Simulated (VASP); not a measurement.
PtTe2: geometry relaxation (part 1 of 3)

The run: geometry relaxation of PtTe2 (P-3m1, 3 atoms in the cell). Method and program: Kohn-Sham DFT of a periodic cell, PBE with D3(BJ), VASP PAW PBE potentials, recommended, no spin polarisation (VASP 6.6.1).

The structure derives from an entry of the Crystallography Open Database.

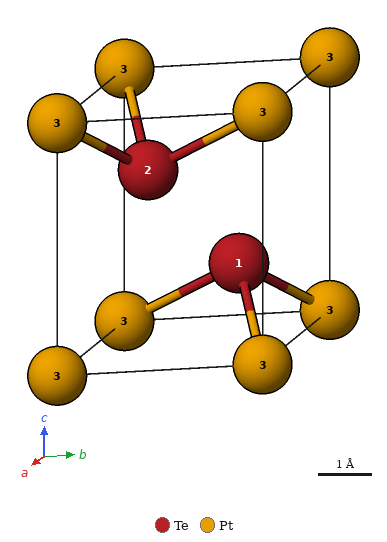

**Figure 1.** The structure as given in the input (ball-and-stick view of the cell of the calculation, seen slightly off an axis; atoms are numbered from 1 in the order of the input). Near neighbours in the crystal (not all of them lie inside the picture): Te has 3 Pt at 2.68 Å; Pt has 6 Te at 2.68 Å.

## INCAR
```
PREC = Accurate ; ENCUT = 200
EDIFF = 1E-7 ; ISMEAR = 0
SIGMA = 0.02 ; LREAL = F
LASPH = T ; NELM = 60
ALGO = Fast ; ISIF = 3
LWAVE = F ; LCHARG = F
GGA = PE ; IVDW = 12
IBRION = 2 ; NSW = 80
EDIFFG = -0.002
```

## KPOINTS
```
regular mesh
0
Gamma
  9 9 6
```

## POSCAR
```
Te2Pt                                   
1.0
    3.9910356250     -0.0000000000      0.0000000000
   -1.9955178125      3.4563382394     -0.0000000000
   -0.0000000000      0.0000000000      5.0066727438
  Te              Pt            
     2     1
Direct
     0.3333333300000021    0.6666666699999979    0.2722529377157774
     0.6666666699999979    0.3333333300000021    0.7277470622842226
     0.0000000000000000    0.0000000000000000    0.0000000000000000
```

Run on 1 thread of Intel Xeon @ 2.90GHz (Ice Lake), 64 GiB of memory available, shared host.

Run as:
```bash
cat potpaw_PBE.64/Te/POTCAR potpaw_PBE.64/Pt/POTCAR > POTCAR
mpirun -np 1 vasp_std > vasp.out
```

## OSZICAR
```
N       E                     dE             d eps       ncg     rms          rms(c)
DAV:   1     0.535263252220E+02    0.53526E+02   -0.55227E+03  2024   0.558E+02
DAV:   2    -0.120355361155E+02   -0.65562E+02   -0.64102E+02  2484   0.143E+02
DAV:   3    -0.137282806408E+02   -0.16927E+01   -0.16781E+01  2161   0.255E+01
DAV:   4    -0.137443158205E+02   -0.16035E-01   -0.16034E-01  2343   0.263E+00
DAV:   5    -0.137445863301E+02   -0.27051E-03   -0.27051E-03  2217   0.290E-01    0.144E+01
RMM:   6    -0.134515742245E+02    0.29301E+00   -0.17659E+00  1860   0.846E+00    0.814E+00
RMM:   7    -0.133495485654E+02    0.10203E+00   -0.29524E-01  1860   0.341E+00    0.447E+00
RMM:   8    -0.133281256087E+02    0.21423E-01   -0.74166E-02  1860   0.197E+00    0.364E-01
RMM:   9    -0.133269408858E+02    0.11847E-02   -0.10783E-02  1862   0.615E-01    0.243E-01
RMM:  10    -0.133269036856E+02    0.37200E-04   -0.22318E-03  1861   0.358E-01    0.100E-01
RMM:  11    -0.133268900157E+02    0.13670E-04   -0.45085E-04  1866   0.148E-01    0.280E-02
RMM:  12    -0.133268900918E+02   -0.76117E-07   -0.69160E-05  1883   0.543E-02    0.162E-02
RMM:  13    -0.133268917099E+02   -0.16181E-05   -0.24332E-05  1860   0.291E-02    0.114E-02
RMM:  14    -0.133268908475E+02    0.86243E-06   -0.64438E-06  1867   0.163E-02    0.305E-03
RMM:  15    -0.133268906639E+02    0.18364E-06   -0.13198E-06  1746   0.654E-03    0.953E-04
RMM:  16    -0.133268906167E+02    0.47177E-07   -0.20919E-07  1278   0.276E-03
   1 F= -.15109808E+02 E0= -.15109720E+02  d E =-.151098E+02
       N       E                     dE             d eps       ncg     rms          rms(c)
DAV:   1    -0.134339151720E+02   -0.10702E+00   -0.33420E+00  1937   0.158E+01    0.283E+00
RMM:   2    -0.132935387783E+02    0.14038E+00   -0.73091E-01  1860   0.556E+00    0.136E+00
RMM:   3    -0.132566325312E+02    0.36906E-01   -0.69542E-02  1860   0.180E+00    0.558E-01
RMM:   4    -0.132509510370E+02    0.56815E-02   -0.27435E-02  1860   0.821E-01    0.414E-01
RMM:   5    -0.132507698328E+02    0.18120E-03   -0.21654E-03  1862   0.298E-01    0.404E-01
RMM:   6    -0.132507282375E+02    0.41595E-04   -0.29989E-04  1878   0.106E-01    0.378E-01
RMM:   7    -0.132508642844E+02   -0.13605E-03   -0.55510E-04  1864   0.142E-01    0.288E-01
RMM:   8    -0.132506960571E+02    0.16823E-03   -0.35692E-04  1860   0.128E-01    0.159E-01
RMM:   9    -0.132506965261E+02   -0.46905E-06   -0.41477E-05  1860   0.350E-02    0.138E-01
RMM:  10    -0.132506898493E+02    0.66768E-05   -0.14803E-05  1860   0.234E-02    0.970E-02
RMM:  11    -0.132506922090E+02   -0.23597E-05   -0.96760E-06  1860   0.170E-02    0.710E-02
RMM:  12    -0.132506944372E+02   -0.22281E-05   -0.16558E-06  1823   0.769E-03    0.693E-02
RMM:  13    -0.132506843956E+02    0.10042E-04   -0.20486E-05  2237   0.231E-02    0.630E-02
RMM:  14    -0.132506859446E+02   -0.15490E-05   -0.28576E-06  1865   0.825E-03    0.365E-02
RMM:  15    -0.132506880472E+02   -0.21027E-05   -0.22597E-06  1861   0.896E-03    0.491E-03
RMM:  16    -0.132506882030E+02   -0.15578E-06   -0.34890E-07  1419   0.317E-03    0.297E-03
RMM:  17    -0.132506882155E+02   -0.12496E-07   -0.12979E-07  1097   0.204E-03
   2 F= -.15096288E+02 E0= -.15096157E+02  d E =0.135203E-01
       N       E                     dE             d eps       ncg     rms          rms(c)
DAV:   1    -0.133886934572E+02   -0.13801E+00   -0.14853E+00  1923   0.104E+01    0.172E+00
RMM:   2    -0.133253604808E+02    0.63333E-01   -0.27041E-01  1860   0.344E+00    0.848E-01
RMM:   3    -0.133133997464E+02    0.11961E-01   -0.24372E-02  1860   0.106E+00    0.389E-01
RMM:   4    -0.133106974596E+02    0.27023E-02   -0.10531E-02  1860   0.572E-01    0.263E-01
RMM:   5    -0.133107897152E+02   -0.92256E-04   -0.94735E-04  1864   0.190E-01    0.271E-01
RMM:   6    -0.133108245101E+02   -0.34795E-04   -0.22514E-04  1863   0.842E-02    0.363E-01
RMM:   7    -0.133108310697E+02   -0.65596E-05   -0.11174E-04  1861   0.641E-02    0.638E-02
RMM:   8    -0.133108227462E+02    0.83236E-05   -0.25552E-05  1862   0.343E-02    0.373E-02
RMM:   9    -0.133108237292E+02   -0.98307E-06   -0.38503E-06  1878   0.132E-02    0.429E-02
RMM:  10    -0.133108211991E+02    0.25301E-05   -0.35812E-06  1860   0.139E-02    0.275E-02
RMM:  11    -0.133108204127E+02    0.78644E-06   -0.20629E-06  1860   0.983E-03    0.165E-02
RMM:  12    -0.133108201954E+02    0.21732E-06   -0.14677E-07  1179   0.261E-03    0.102E-02
RMM:  13    -0.133108200638E+02    0.13160E-06   -0.57411E-08  1128   0.155E-03    0.649E-03
RMM:  14    -0.133108199925E+02    0.71278E-07   -0.15339E-08   886   0.708E-04
   3 F= -.15114406E+02 E0= -.15114267E+02  d E =-.459747E-02
       N       E                     dE             d eps       ncg     rms          rms(c)
DAV:   1    -0.133136281958E+02   -0.28081E-02   -0.25382E-01  1923   0.351E+00    0.443E-01
RMM:   2    -0.133116451215E+02    0.19831E-02   -0.77498E-03  1860   0.534E-01    0.163E-01
RMM:   3    -0.133112122436E+02    0.43288E-03   -0.12578E-03  1860   0.240E-01    0.976E-02
RMM:   4    -0.133111074728E+02    0.10477E-03   -0.42057E-04  1860   0.114E-01    0.797E-02
RMM:   5    -0.133111011521E+02    0.63207E-05   -0.76682E-05  1861   0.555E-02    0.203E-02
RMM:   6    -0.133111017176E+02   -0.56549E-06   -0.14729E-05  1865   0.236E-02    0.983E-03
RMM:   7    -0.133111017805E+02   -0.62902E-07   -0.26181E-06  1860   0.105E-02    0.324E-03
RMM:   8    -0.133111017620E+02    0.18453E-07   -0.92319E-07  1675   0.515E-03
   4 F= -.15116670E+02 E0= -.15116524E+02  d E =-.226404E-02
       N       E                     dE             d eps       ncg     rms          rms(c)
DAV:   1    -0.133108437929E+02    0.25799E-03   -0.18824E-02  2070   0.955E-01    0.118E-01
RMM:   2    -0.133106940947E+02    0.14970E-03   -0.58566E-04  1860   0.147E-01    0.448E-02
RMM:   3    -0.133106618014E+02    0.32293E-04   -0.93871E-05  1860   0.663E-02    0.273E-02
RMM:   4    -0.133106527731E+02    0.90283E-05   -0.31753E-05  1860   0.315E-02    0.220E-02
RMM:   5    -0.133106521026E+02    0.67042E-06   -0.57784E-06  1860   0.151E-02    0.569E-03
RMM:   6    -0.133106520678E+02    0.34826E-07   -0.10923E-06  1778   0.636E-03    0.272E-03
RMM:   7    -0.133106520364E+02    0.31466E-07   -0.19962E-07  1255   0.290E-03
   5 F= -.15116773E+02 E0= -.15116624E+02  d E =-.236696E-02
       N       E                     dE             d eps       ncg     rms          rms(c)
DAV:   1    -0.133107050570E+02   -0.52989E-04   -0.16698E-04  2161   0.899E-02    0.117E-02
RMM:   2    -0.133107038515E+02    0.12055E-05   -0.50906E-06  1860   0.137E-02    0.427E-03
RMM:   3    -0.133107035399E+02    0.31157E-06   -0.82939E-07  1842   0.623E-03    0.237E-03
RMM:   4    -0.133107035446E+02   -0.46775E-08   -0.27999E-07  1344   0.293E-03
   6 F= -.15116772E+02 E0= -.15116624E+02  d E =-.236656E-02
       N       E                     dE             d eps       ncg     rms          rms(c)
DAV:   1    -0.133102172716E+02    0.48627E-03   -0.10078E-03  1881   0.220E-01    0.198E-02
RMM:   2    -0.133102089077E+02    0.83639E-05   -0.37843E-05  1860   0.422E-02    0.915E-03
RMM:   3    -0.133102074875E+02    0.14202E-05   -0.69546E-06  1860   0.144E-02    0.560E-03
RMM:   4    -0.133102071204E+02    0.36711E-06   -0.22593E-06  1865   0.985E-03    0.383E-03
RMM:   5    -0.133102072013E+02   -0.80912E-07   -0.40062E-07  1421   0.379E-03
   7 F= -.15116803E+02 E0= -.15116651E+02  d E =-.309337E-04
       N       E                     dE             d eps       ncg     rms          rms(c)
DAV:   1    -0.133098686034E+02    0.33852E-03   -0.44619E-04  2105   0.146E-01    0.130E-02
RMM:   2    -0.133098648857E+02    0.37178E-05   -0.16369E-05  1860   0.277E-02    0.607E-03
RMM:   3    -0.133098642960E+02    0.58962E-06   -0.29140E-06  1860   0.954E-03    0.384E-03
RMM:   4    -0.133098641213E+02    0.17475E-06   -0.98303E-07  1852   0.654E-03    0.265E-03
RMM:   5    -0.133098641642E+02   -0.42897E-07   -0.17467E-07  1187   0.253E-03
   8 F= -.15116811E+02 E0= -.15116656E+02  d E =-.386547E-04
       N       E                     dE             d eps       ncg     rms          rms(c)
DAV:   1    -0.133097669587E+02    0.97163E-04   -0.34664E-05  2231   0.405E-02    0.362E-03
RMM:   2    -0.133097666276E+02    0.33118E-06   -0.12481E-06  1853   0.763E-03    0.172E-03
RMM:   3    -0.133097666030E+02    0.24605E-07   -0.22257E-07  1244   0.266E-03
   9 F= -.15116812E+02 E0= -.15116655E+02  d E =-.390258E-04
```

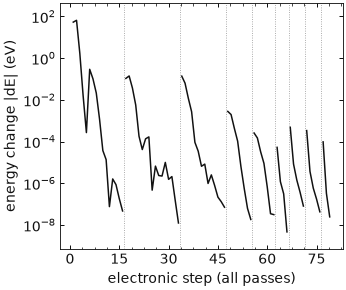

**Figure 2.** Convergence of the self-consistent field: energy change |dE| against the electronic step. Each stretch between dotted lines is the SCF of one geometry step of a relaxation. The 9 ionic steps take 3 to 17 electronic steps each. The density is held fixed in the first few steps, and dE rises again when its update begins.

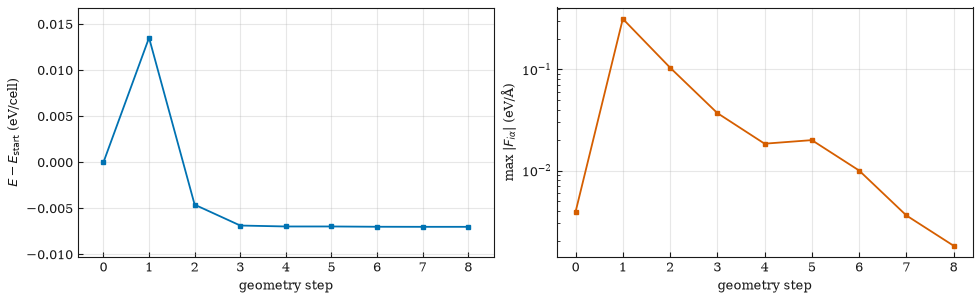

**Figure 3.** Progress of the relaxation, step by step (steps are counted from 0).

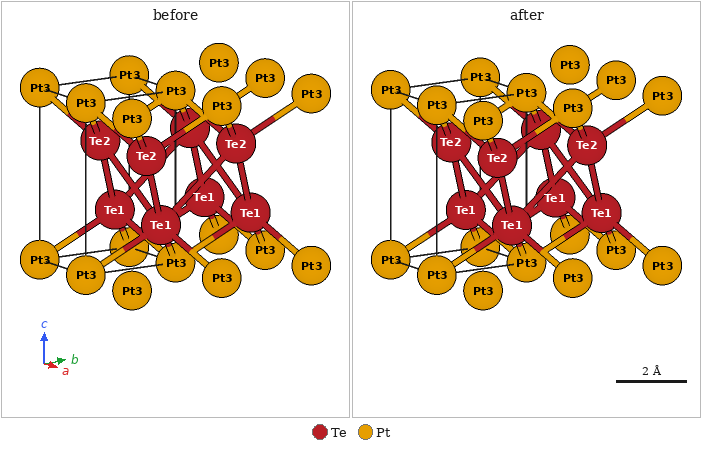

**Figure 4.** Before (left) and after (right) the relaxation, at one scale (ball-and-stick view of the cell of the calculation, repeated 2 × 2 × 1, seen slightly off an axis). After 8 geometry steps the energy has fallen by 7.0 meV per cell of the calculation. Largest force component: 0.0039 eV/Å at the start, 0.0018 eV/Å at the end. The largest moves relative to the cell, 0.007 Å, are those of Te1 and Te2. Pt stays in place. The volume changes by −1.3 %, with a = b stay at 3.991 Å, c 5.007 → 4.942 Å (−1.3 %). Distances before and after: Te1–Te2 3.242 → 3.211 Å, Te1–Pt3 2.677 → 2.672 Å. The space group stays P-3m1 (No. 164). (Atoms are counted from 1 in the order of the input.)

## Parts of OUTCAR
```
PREC = Accurate
   ENCUT = 200
   EDIFF = 1E-7
   ISMEAR = 0
   LREAL = F
   LASPH = T
   NELM = 60
   ISIF = 3
   GGA = PE
   IVDW = 12
   IBRION = 2
   NSW = 80
   EDIFFG = -0.002
 IVDW          = 12
 VDW_S6        =  1.00000000  s6, scaling of the dipole-dipole dispersion
 VDW_S8        =  0.78750002  s8, scaling of the dipole-quadrupole dispersion
 VDW_A1        =  0.42890000  a1, scaling of the critical radii
 VDW_A2        =  4.44070005  a2, offset of the critical radii
 VDW_RADIUS    = 50.20216178  two-body interaction cutoff (in Angstroms)
 VDW_CNRADIUS  = 21.16708996  CN, coordination number cutoff (in Angstroms)

 ion  position               nearest neighbor table
   1  0.333  0.667  0.272-   3 2.68   3 2.68   3 2.68   2 3.24   2 3.24   2 3.24   2 3.57   2 3.57
                             2 3.57
   2  0.667  0.333  0.728-   3 2.68   3 2.68   3 2.68   1 3.24   1 3.24   1 3.24   1 3.57   1 3.57
                             1 3.57
   3  0.000  0.000  0.000-   1 2.68   2 2.68   2 2.68   1 2.68   2 2.68   1 2.68

  LATTYP: Found a hexagonal cell.
 ALAT       =     3.9910356250
 C/A-ratio  =     1.2544795923

  Lattice vectors:

 A1 = (   3.9910356250,   0.0000000000,   0.0000000000)
 A2 = (  -1.9955178125,   3.4563382394,   0.0000000000)
 A3 = (   0.0000000000,   0.0000000000,   5.0066727438)

Analysis of symmetry for initial positions (statically):
=====================================================================
 Subroutine PRICEL returns:
 Original cell was already a primitive cell.

 Routine SETGRP: Setting up the symmetry group for a
 hexagonal supercell.

 Subroutine GETGRP returns: Found 12 space group operations
 (whereof 12 operations were pure point group operations)
 out of a pool of 24 trial point group operations.

The static configuration has the point symmetry D_3d.

Analysis of symmetry for dynamics (positions and initial velocities):
=====================================================================
 Subroutine PRICEL returns:
 Original cell was already a primitive cell.

 Routine SETGRP: Setting up the symmetry group for a
 hexagonal supercell.

 Subroutine GETGRP returns: Found 12 space group operations
 (whereof 12 operations were pure point group operations)
 out of a pool of 24 trial point group operations.

The dynamic configuration has the point symmetry D_3d.

 Subroutine INISYM returns: Found 12 space group operations
 (whereof 12 operations are pure point group operations),
 and found     1 'primitive' translations

----------------------------------------------------------------------------------------

                                     Primitive cell

  volume of cell :      69.0639

  direct lattice vectors                    reciprocal lattice vectors
     3.991035625  0.000000000  0.000000000     0.250561532  0.144661768  0.000000000
    -1.995517812  3.456338239  0.000000000     0.000000000  0.289323536  0.000000000
     0.000000000  0.000000000  5.006672744     0.000000000  0.000000000  0.199733446

  length of vectors
     3.991035625  3.991035626  5.006672744     0.289323536  0.289323536  0.199733446

  position of ions in fractional coordinates (direct lattice)
     0.333333330  0.666666670  0.272252938
     0.666666670  0.333333330  0.727747062
     0.000000000  0.000000000  0.000000000

  ion indices of the primitive-cell ions
   primitive index   ion index
                 1           1
                 2           2
                 3           3

----------------------------------------------------------------------------------------

 KPOINTS: regular mesh

Automatic generation of k-mesh.
 Grid dimensions read from file:
 generate k-points for:    9    9    6

 Generating k-lattice:

  Cartesian coordinates                     Fractional coordinates (reciprocal lattice)
     0.027840170  0.016073530  0.000000000     0.111111111  0.000000000  0.000000000
     0.000000000  0.032147060  0.000000000     0.000000000  0.111111111  0.000000000
     0.000000000  0.000000000  0.033288908     0.000000000  0.000000000  0.166666667

  Length of vectors
     0.032147060  0.032147060  0.033288908

  Shift w.r.t. Gamma in fractional coordinates (k-lattice)
     0.000000000  0.000000000  0.000000000

 Subroutine IBZKPT returns following result:
 ===========================================

 Found     62 irreducible k-points:

 Following reciprocal coordinates:
            Coordinates               Weight
  0.000000  0.000000  0.000000      1.000000
  0.111111  0.000000  0.000000      6.000000
  0.222222  0.000000  0.000000      6.000000
  0.333333  0.000000  0.000000      6.000000
  0.444444  0.000000  0.000000      6.000000
  0.111111  0.111111  0.000000      6.000000
  0.222222  0.111111  0.000000     12.000000
  0.333333  0.111111  0.000000     12.000000
  0.444444  0.111111  0.000000      6.000000
  0.222222  0.222222  0.000000      6.000000
  0.333333  0.222222  0.000000     12.000000
  0.333333  0.333333  0.000000      2.000000
  0.000000  0.000000  0.166667      2.000000
  0.111111  0.000000  0.166667      6.000000
  0.000000  0.111111  0.166667      6.000000
  0.222222  0.000000  0.166667      6.000000
  0.000000  0.222222  0.166667      6.000000
  0.333333  0.000000  0.166667      6.000000
  0.000000  0.333333  0.166667      6.000000
  0.444444  0.000000  0.166667      6.000000
  0.000000  0.444444  0.166667      6.000000
  0.111111  0.111111  0.166667     12.000000
  0.222222  0.111111  0.166667     12.000000
 -0.111111  0.333333  0.166667     12.000000
 [... further k-points ...]
```

(Continued in part 2 of 3.)

Cost: the PBE+D3(BJ) cell relaxation behind this (3 atoms in its input) took 2 min on one MPI rank of Intel Xeon Platinum 8375C (Ice Lake). The machine was shared with other jobs.

Follow-up:

There is a fault in the input of the VASP run above. ENCUT = 200 eV lies below the default cutoff (ENMAX) of the Pt potential. An incomplete basis shows most in the stress, where it acts as a false pressure (Pulay stress), and so also in a relaxed cell. The usual choice for stresses is about 1.3 times the largest ENMAX.

The run was repeated with this line in the INCAR, and nothing else changed:

```
ENCUT = 300
```

|  | first run | second run |
| --- | --- | --- |
| relaxed volume per atom (Å³) | 22.72 | 24.08 |
| relaxed length of the first cell vector (Å) | 3.991 | 4.049 |
| relaxed length of the third cell vector (Å) | 4.942 | 5.088 |

With the change the relaxed volume per atom grows by 1.36 Å³ (6.0 %). As far as this setting goes, the second run's values are the better ones. The other settings and the input cell are as before, and weren't tested.

Both runs used VASP 6.6.1, the later one in a build with local bug fixes that don't change this comparison. The second took 125 s on one core of an Intel Xeon 6975P-C, on a shared host.
